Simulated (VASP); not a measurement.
# Mg3Si4H2O12 (Talc) with PBEsol: from relaxation to properties, part 7 of 7

Aim: relax Mg3Si4H2O12 (Talc), then compute properties on the relaxed cell. The start is a cell from a database of measured crystal structures.

VASP 6.6.1; PBEsol; plane waves and PAW (Mg, Si, H, O).

So far, gap on the k-mesh (eV): step 2 (full relaxation (PBEsol)) 5.22; step 3 (second relaxation) 5.23; step 4 (density, ELF and potential (PBEsol)) 5.23; step 6 (density of states (PBEsol)) 5.23.

## Step 7: Dielectric tensor and Born charges (PBEsol) (continued)

Born effective charge (e), principal values of the symmetric part by kind of site:

```csv
atom,atoms with these values,low,middle,high,mean
Mg1,1,1.76,2.03,2.04,1.94
Mg2,2,1.79,2.01,2.03,1.94
Si4,2,2.61,3.42,3.45,3.16
Si6,2,2.64,3.41,3.44,3.16
H8,2,0.17,0.49,0.49,0.39
O10,4,-1.84,-1.55,-1.55,-1.65
O12,2,-1.48,-1.48,-1.02,-1.33
O16,4,-2.81,-1.15,-1.05,-1.67
O18,2,-2.82,-1.10,-1.06,-1.66
```

In full for O12:

```
-1.48  0.00  0.00
 0.00 -1.48  0.00
 0.01  0.01 -1.02
```

The Born charges sum to zero; the printed set may have that rule imposed, so this is no test. The Born charge of O depends strongly on direction, from -2.82 to -1.02 e, beside a nominal -2.

## Step 8: Optical spectrum (PBEsol)

LOPTICS sums transitions from filled to empty bands. NBANDS is raised for it.

Input file INCAR:

```
SYSTEM = Mg3Si4H2O12
PREC = Accurate
ENCUT = 520
EDIFF = 1E-06
NELM = 100
ISMEAR = 0
SIGMA = 0.05
LREAL = Auto
ALGO = Fast
GGA = PS
NBANDS = 216
LORBIT = 11
LWAVE = .FALSE.
LCHARG = .FALSE.
KPAR = 8
LOPTICS = .TRUE.
NEDOS = 1500
CSHIFT = 0.1
```

Input file POSCAR:

```
Mg3Si4H2O12
1.0
    5.3062335910      0.0013240405     -0.0001091413
    2.6470423934      4.5986763247     -0.0015736300
    1.4318331714      0.0756363837      9.5094615427
Mg Si H O
3 4 2 12
Direct
    0.0000000000      0.0000000000      0.0000000000
    0.3327420992      0.3336679293      0.0000812906
    0.6672579008      0.6663320707      0.9999187094
    0.2588204334      0.9949050573      0.2864523463
    0.7411795666      0.0050949427      0.7135476537
    0.5917058925      0.3284551229      0.2865506526
    0.4082941075      0.6715448771      0.7134493474
    0.9434739278      0.6652340162      0.2123475983
    0.0565260722      0.3347659838      0.7876524017
    0.6360072144      0.3314487828      0.1148851598
    0.3639927856      0.6685512172      0.8851148402
    0.9712554959      0.6652151427      0.1100001432
    0.0287445041      0.3347848573      0.8899998568
    0.3041166327      0.9974337901      0.1148362639
    0.6958833673      0.0025662099      0.8851637361
    0.9101067275      0.1379290169      0.3444879478
    0.0898932725      0.8620709831      0.6555120522
    0.3873804087      0.1831632470      0.3453335116
    0.6126195913      0.8168367530      0.6546664884
    0.4327805601      0.6607877724      0.3450296409
    0.5672194399      0.3392122276      0.6549703591
```

Input file KPOINTS:

```
Automatic mesh
0
Gamma
6 6 3
0 0 0
```

PAW data sets: Mg, Si, H and O (PBE family, release 64).

On the command line:

```console
$ mpirun -np 8 vasp_std
```

Log:

```text
[... set-up lines as in an earlier step ...]
 entering main loop
       N       E                     dE             d eps       ncg     rms          rms(c)
DAV:   1     0.464299437458E+03    0.46430E+03   -0.37871E+04 24368   0.410E+02
DAV:   2    -0.146767292494E+03   -0.61107E+03   -0.58073E+03 28880   0.146E+02
DAV:   3    -0.170001865992E+03   -0.23235E+02   -0.22917E+02 28520   0.237E+01
DAV:   4    -0.170145494744E+03   -0.14363E+00   -0.14360E+00 28056   0.187E+00
DAV:   5    -0.170146475687E+03   -0.98094E-03   -0.98093E-03 27968   0.150E-01    0.310E+01
RMM:   6    -0.153027464299E+03    0.17119E+02   -0.87703E+00 24225   0.433E+00    0.115E+01
RMM:   7    -0.152737999419E+03    0.28946E+00   -0.23550E-01 26934   0.828E-01    0.688E+00
RMM:   8    -0.152622892202E+03    0.11511E+00   -0.22233E-01 27384   0.932E-01    0.112E+00
RMM:   9    -0.152601152760E+03    0.21739E-01   -0.23063E-02 28743   0.218E-01    0.433E-01
RMM:  10    -0.152605277391E+03   -0.41246E-02   -0.26611E-03 27694   0.833E-02    0.153E-01
RMM:  11    -0.152605285338E+03   -0.79474E-05   -0.41713E-04 28166   0.404E-02    0.626E-02
RMM:  12    -0.152605371672E+03   -0.86334E-04   -0.12108E-04 27593   0.167E-02    0.222E-02
RMM:  13    -0.152605397691E+03   -0.26019E-04   -0.19352E-05 28233   0.842E-03    0.241E-02
RMM:  14    -0.152605392098E+03    0.55931E-05   -0.62770E-06 28932   0.404E-03    0.333E-03
RMM:  15    -0.152605392529E+03   -0.43090E-06   -0.60423E-07 26074   0.151E-03
   1 F= -.15260539E+03 E0= -.15260539E+03  d E =-.168937E-10
 optical routines
 imaginary and real dielectric function
 recalculating local potential from charge density
 direction            1
 direction            2
 direction            3
```

It took 10 min on 8 MPI ranks of Intel Xeon Platinum 8259CL at 2.50GHz (Skylake/Cascade Lake), shared host; peak memory 21 GiB.

OUTCAR, selected parts (step 8):

```text
   k-points           NKPTS =     56   k-points in BZ     NKDIM =     56   number of bands    NBANDS=    216

   NELECT =      96.0000    total number of electrons

 E-fermi :   1.2811

 k-point     1 :       0.0000    0.0000    0.0000
  band No.  band energies     occupation
    ...
     44       0.6043      2.00000
     45       1.0417      2.00000
     46       1.0495      2.00000
     47       1.0535      2.00000
     48       1.0708      2.00000
     49       6.2967      0.00000
     50       7.7469      0.00000
     51       9.2138      0.00000
     52       9.3184      0.00000
     53       9.9269      0.00000
    ...

  Total        0.0260423      0.0415326      0.0367823      0.0156095     -0.0087736      0.0014140
  in kB        0.1798350      0.2868034      0.2540006      0.1077911     -0.0605862      0.0097643
  external PRESSURE =       0.2402130 kB  Pullay stress =       0.0000000 kB

 POSITION                                       TOTAL-FORCE (eV/Angst)
 -----------------------------------------------------------------------------------
      0.00000      0.00000      0.00000        -0.000000      0.000000      0.000000
      2.64896      1.53488      0.00021        -0.000523      0.000403     -0.000798
      6.73615      3.14076      9.50757         0.000523     -0.000403      0.000798
      4.41707      4.59726      2.72241        -0.003688      0.002243     -0.005152
      4.96804      0.07838      6.78537         0.003688     -0.002243      0.005152
      4.41946      1.53292      2.72436         0.001203     -0.001560     -0.006532
      4.96565      3.14272      6.78342        -0.001203      0.001560      0.006532
      7.07124      3.07651      2.01816         0.004432      0.000142     -0.003596
      2.31387      1.59913      7.48962        -0.004432     -0.000142      0.003596
      4.41666      1.53376      1.09191        -0.001471     -0.000176     -0.000506
      4.96845      3.14188      8.41587         0.001471      0.000176      0.000506
      7.07206      3.06872      1.04489         0.000184      0.001569      0.005021
      2.31305      1.60692      8.46289        -0.000184     -0.001569     -0.005021
      4.41839      4.59596      1.09043        -0.000128      0.001102     -0.003650
      4.96672      0.07967      8.41735         0.000128     -0.001102      0.003650
      5.68759      0.66155      3.27558        -0.002143      0.000121     -0.003433
      3.69752      4.01409      6.23220         0.002143     -0.000121      0.003433
      3.03483      0.86894      3.28361        -0.001446     -0.000299     -0.000521
      6.35028      3.80670      6.22417         0.001446      0.000299      0.000521
      4.53959      3.06542      3.27996        -0.000088     -0.001127     -0.000869
      4.84552      1.61022      6.22782         0.000088      0.001127      0.000869
 -----------------------------------------------------------------------------------
    total drift:                                0.000000      0.000000      0.000000

  FREE ENERGIE OF THE ION-ELECTRON SYSTEM (eV)
  ---------------------------------------------------
  free  energy   TOTEN  =      -152.6053925289 eV

  energy  without entropy=     -152.6053925289  energy(sigma->0) =     -152.60539253

 plasma frequency squared (from intraband transitions) (eV^2)
  --------------------------------------------------------------------------------------
       0.000      -0.000      -0.000
      -0.000       0.000      -0.000
      -0.000      -0.000       0.000

[... 7 parts as in an earlier step ...]

[... 9 further parts left out ...]
```

These are independent-particle spectra without excitons or local fields, and fine structure depends on the mesh and on CSHIFT.

This step gave:

```yaml
bands: 216
irreducible_k_points: 56
fermi_energy: 1.281 eV
pressure: 0.02402 GPa
```

The imaginary dielectric function has structure finer than the step of the table below, so its rows give means over 2 eV, whole bins alone (the curve runs from 0 to 25.0 eV). Peaks (eV: height): xx 10.0: 3.72, 13.4: 3.96; yy 10.0: 4.01, 13.4: 3.85; zz 10.3: 3.74, 16.7: 3.11.

Table of imaginary dielectric function by photon energy; means over each step:

```csv
photon energy (eV),xx,yy,zz
2,0.00592,0.00592,0.00521
4,0.0207,0.0208,0.0145
6,0.352,0.353,0.180
8,1.10,1.08,1.00
10,3.00,2.98,2.75
12,2.26,2.29,3.06
14,3.18,3.19,2.29
16,1.88,1.86,2.81
18,1.69,1.69,2.06
20,1.17,1.16,0.806
22,0.719,0.732,0.676
```

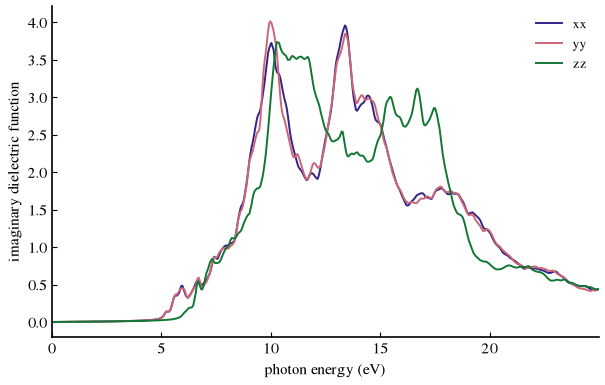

Imaginary dielectric function against photon energy.

Table of real dielectric function by photon energy:

```csv
photon energy (eV),xx,yy,zz
0,2.68,2.68,2.67
2,2.74,2.74,2.72
4,2.95,2.95,2.90
6,3.31,3.32,3.44
8,3.82,3.80,3.83
10,3.01,2.93,4.52
12,2.24,2.28,1.29
14,0.917,0.954,1.30
16,0.173,0.164,0.730
18,0.303,0.316,-0.826
20,-0.0948,-0.0501,-0.150
22,0.180,0.192,0.131
24,0.271,0.235,0.271
```

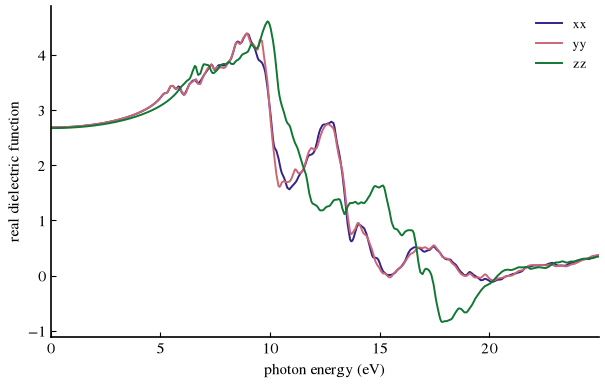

Real dielectric function against photon energy.

Its static limit, 2.68, stands beside 2.55 from the response with local fields; local fields, the finite band count and the meshes make the difference. The mean of ε2 over directions passes 5 % of its top at 5.57 eV, against a least direct gap of 5.23 eV on this mesh, so the first direct transitions are weak, forbidden or few.

## Step 9: Summary of results

- relaxed volume: 11.05 Å³/atom
- relaxed conventional cell a, b, c: 5.306, 5.306, 9.617 Å; angles 81.4, 85.4, 60.1°
- space group after relaxing, within 0.02 Å: P-1 (No. 2)
- band gap: 5.23 eV, direct
- gap among the points of the DOS mesh alone, an upper bound: 5.23 eV
- electronic dielectric constant, mean: 2.55
- strongest peak of ε2, mean over directions: 10.1 eV
- ε1 at zero frequency, no local fields, mean: 2.68

What this shows: With PBEsol, Mg3Si4H2O12 (Talc) relaxes to 11.05 Å³/atom in space group P-1 (held by the symmetry of the run) and has a direct gap of 5.23 eV. Against the listed cell the volume lies +2.3 %. Bands along the symmetry lines (PBEsol): On this path the gap is direct, 5.23 eV, with the valence top at Γ and the conduction bottom at Γ. Dielectric tensor and Born charges (PBEsol): The principal values of the electronic dielectric tensor with local fields are 2.41, 2.62 and 2.62. Dielectric tensor and Born charges (PBEsol): Mean Born effective charge: Mg1 1.94, Mg2 1.94, Si4 3.16, Si6 3.16, H8 0.39, O10 -1.65 e. Semilocal functionals usually underestimate gaps. The bonds form layers, and without a dispersion term the spacing between them, and what depends on it, is unreliable. No search among competing phases was made, and a listed structure need not be the one stable at ambient conditions. All values are for a static lattice at zero temperature.

## Rerun: projectors in real space

The log of the dielectric run of Mg3Si4H2O12 at PBEsol has this warning:

```text
 -----------------------------------------------------------------------------
|                                                                             |
|           W    W    AA    RRRRR   N    N  II  N    N   GGGG   !!!           |
|           W    W   A  A   R    R  NN   N  II  NN   N  G    G  !!!           |
|           W    W  A    A  R    R  N N  N  II  N N  N  G       !!!           |
|           W WW W  AAAAAA  RRRRR   N  N N  II  N  N N  G  GGG   !            |
|           WW  WW  A    A  R   R   N   NN  II  N   NN  G    G                |
|           W    W  A    A  R    R  N    N  II  N    N   GGGG   !!!           |
|                                                                             |
|     Linear response in principle supports LREAL = Auto (or                  |
|     LREAL=.TRUE.). However, in some cases we have found that the            |
|     real-space projection is not sufficiently accurate.                     |
|     I strongly recommend that you switch it off by setting                  |
|     LREAL=.FALSE.                                                           |
|                                                                             |
 -----------------------------------------------------------------------------
```

Projectors in real space are an approximation that saves time in large cells, and a response is more sensitive to it than an energy is.

The rerun applies the projectors in reciprocal space. Changes to INCAR:

```diff
-LREAL = Auto
+LREAL = .FALSE.
-KPAR = 8
+KPAR = 1
```

VASP rounds the bands to 80 for these ranks. The runs side by side:

| run | LREAL | gap (eV) | ε∞ xx | ε∞ zz | Born charge xx of the first Si (e) | wall time |
| --- | --- | --- | --- | --- | --- | --- |
| first run | Auto | 5.226 | 2.621 | 2.410 | 3.449 | 49 min |
| rerun | off | 5.226 | 2.621 | 2.410 | 3.449 | 58 min |

The first run was on 8 MPI ranks of Intel Xeon Platinum 8259CL at 2.50GHz (Skylake/Cascade Lake), shared host. The rerun used another build of VASP 6.6.1, on 16 MPI ranks of AMD EPYC (Zen 3) in a virtual machine, shared host.

The tabulated results hardly change.

[Lines on the potential files, build, host, timing and source positions are cut from VASP's logs without a mark.]

[Logs are printed without paths, hosts, clocks, repeated set-up lines and the standing remarks that a program may print on its own settings, such as how far it seeks lower states.]

[Hosts, paths, dates, database ids (printed as entryN), source tags and the programs' standing remarks are cut or masked in the printed files.]

[In band tables of VASP the shares of atoms and orbitals are scaled to a sum of 1 inside the atoms' spheres.]
